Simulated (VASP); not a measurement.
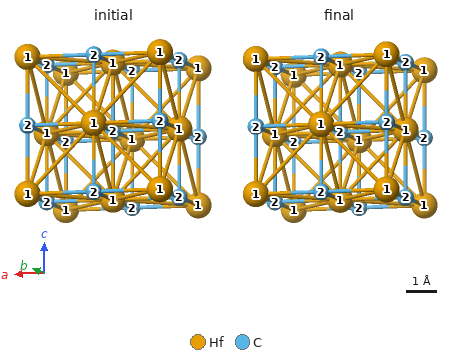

The structure of a crystal of HfC (set up in Fm-3m) before (left) and after (right) a relaxation, at one scale.

Style: ball-and-stick. Shown: the conventional cell (4 times the calculation's cell), from a free direction. Lengths and directions refer to the drawn axes.

The run lets cell and atoms move.

The calculation used Kohn-Sham DFT of a periodic cell, PBEsol, VASP PAW PBE potentials, recommended in VASP.

The input:
```
SYSTEM = HfC
PREC = Accurate
ENCUT = 300
EDIFF = 1E-7
ISMEAR = 0
SIGMA = 0.1
LREAL = .False.
LASPH = .True.
NELM = 60
ALGO = Normal
ISIF = 3
LWAVE = .False.
LCHARG = .False.
GGA = PS
IBRION = 2
NSW = 90
EDIFFG = -0.005
```

Run as
```bash
cat potpaw_PBE.64/Hf_pv/POTCAR potpaw_PBE.64/C/POTCAR > POTCAR
mpirun -np 1 vasp_std > vasp.out
```

> Summarise the run.

No atom moves by more than 0.005 Å relative to the cell. The drawn cell changes as follows: a = b = c 4.634 → 4.569 Å (−1.4 %); the volume changes by −4.2 %. Some distances before and after: Hf1–Hf1 3.277 → 3.231 Å, Hf1–C2 2.317 → 2.285 Å. The space group stays Fm-3m (No. 225). The energy falls by 19.1 meV per atom in 3 geometry steps. All forces vanish by symmetry, so only the cell relaxes. Pressure: −11.44 GPa at the start and −0.01 GPa at the end. At step 1 the optimiser overshot: the energy rose above the start, and the next steps came back. It ran on 1 thread of AMD EPYC 9R14 (Zen 4), with other jobs on the host.

Run time: the PBEsol cell relaxation behind this (2 atoms in its input) needed 38 s (wall time) on one MPI rank of AMD EPYC 9R14 (Zen 4). The machine was shared, so the time is rough.

Refining the calculation:

There is a fault in the input of the VASP run above. ENCUT = 300 eV lies below the default cutoff (ENMAX) of the C potential. An incomplete basis shows most in the stress, where it acts as a false pressure (Pulay stress), and so also in a relaxed cell. The usual choice for stresses is about 1.3 times the largest ENMAX.

The run was repeated with this line in the INCAR, all else as before:

```
ENCUT = 520
```

|  | first run | second run |
| --- | --- | --- |
| relaxed volume per atom (Å³) | 11.92 | 12.21 |
| relaxed length of the first cell vector (Å) | 3.231 | 3.257 |

With the change the relaxed volume per atom grows by 0.29 Å³ (2.4 %). As far as this setting goes, the second run's values are the better ones. The other settings and the input cell are as before, and weren't tested. The table's cell vectors are those of the input file, which needn't be the axes named or drawn above.

Both runs used VASP 6.6.1, the later one in a build with local bug fixes that don't change this comparison. The second took 56 s on one core of an Intel Xeon Platinum 8375C, on a shared host.
